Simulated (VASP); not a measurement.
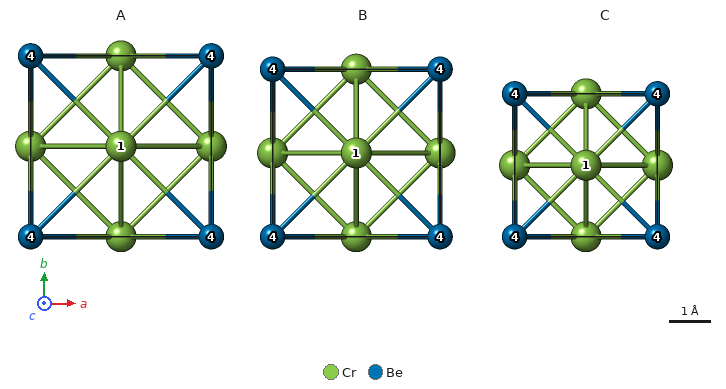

3 geometries from one relaxation of crystalline BeCr$_{3}$ (set up in Pm-3m), in shuffled order. A ball-and-stick model of the cell of the calculation, seen along the c axis.

The run lets cell and atoms move.

All numbers below come from Kohn-Sham DFT of a periodic cell, PBEsol, DFT+U, VASP PAW PBE potentials, recommended in VASP. (plane-wave cutoff 600 eV; k-point mesh 6 × 6 × 6; occupations fermi-dirac; smearing width 0.05 eV; collinear spin; U = 8 eV on Cr d)

Order the frames from highest to lowest energy.

Answer. C, A, B. They are steps 0, 1, 6, at +4.539 eV per cell of the calculation, +0.570 eV per cell of the calculation relative to the last. No atom moves by more than 0.005 Å relative to the cell. The drawn cell changes as follows: a = b = c 3.511 → 4.117 Å (+17.2 %); the volume changes by +61.2 %. Some distances before and after: Cr–Cr 2.483 → 2.911 Å, Be–Cr 2.483 → 2.911 Å. The space group stays Pm-3m (No. 221). After 6 geometry steps the energy has fallen by 4.539 eV per cell of the calculation. All forces vanish by symmetry, so only the cell relaxes. The pressure goes from 81.57 to 0.18 GPa. The volume changes by over a tenth within one run on a fixed set of plane waves, so the end point should be relaxed again from the new cell. It ran on 1 thread of Intel(R) Xeon(R) 6975P-C (Granite Rapids), on a shared host.

Cost: the PBEsol+U cell relaxation behind this (4 atoms in its input) took 1.9 min of wall time on one MPI rank of Intel Xeon 6975P-C (Granite Rapids). Command: `mpirun -np 1 vasp_std > vasp.out`. The machine was shared with other jobs, which can slow a run.

A second look at the settings:

There is a warning in the output of the VASP run above:

```
Your highest band is occupied at some k-points! Unless you are
performing a calculation for an insulator or semiconductor, without
unoccupied bands, you have included TOO FEW BANDS!! Please increase
the parameter NBANDS in file INCAR to ensure that the highest band
is unoccupied at all k-points. It is always recommended to include
a few unoccupied bands to accelerate the convergence of
molecular-dynamics runs (even for insulators or semiconductors),
since the presence of unoccupied bands improves wavefunction
prediction and helps to suppress 'band-crossings'.
```

With 28 bands the highest one wasn't always empty. A run without an empty band can't tell whether further states should be occupied, and if they should, its results are off.

The run was repeated with this line in the INCAR, all else as before:

```
NBANDS = 40
```

The warning no longer appears.

|  | first run | second run |
| --- | --- | --- |
| relaxed length of the first cell vector (Å) | 4.117 | 4.117 |

Here the values hardly move, which could only be known by checking. The table's cell vectors are those of the input file, which needn't be the axes named or drawn above.

Both runs used VASP 6.6.1, the later one in a build with local bug fixes. The second took 190 s on one core of an Intel Xeon 6975P-C, on a shared host.
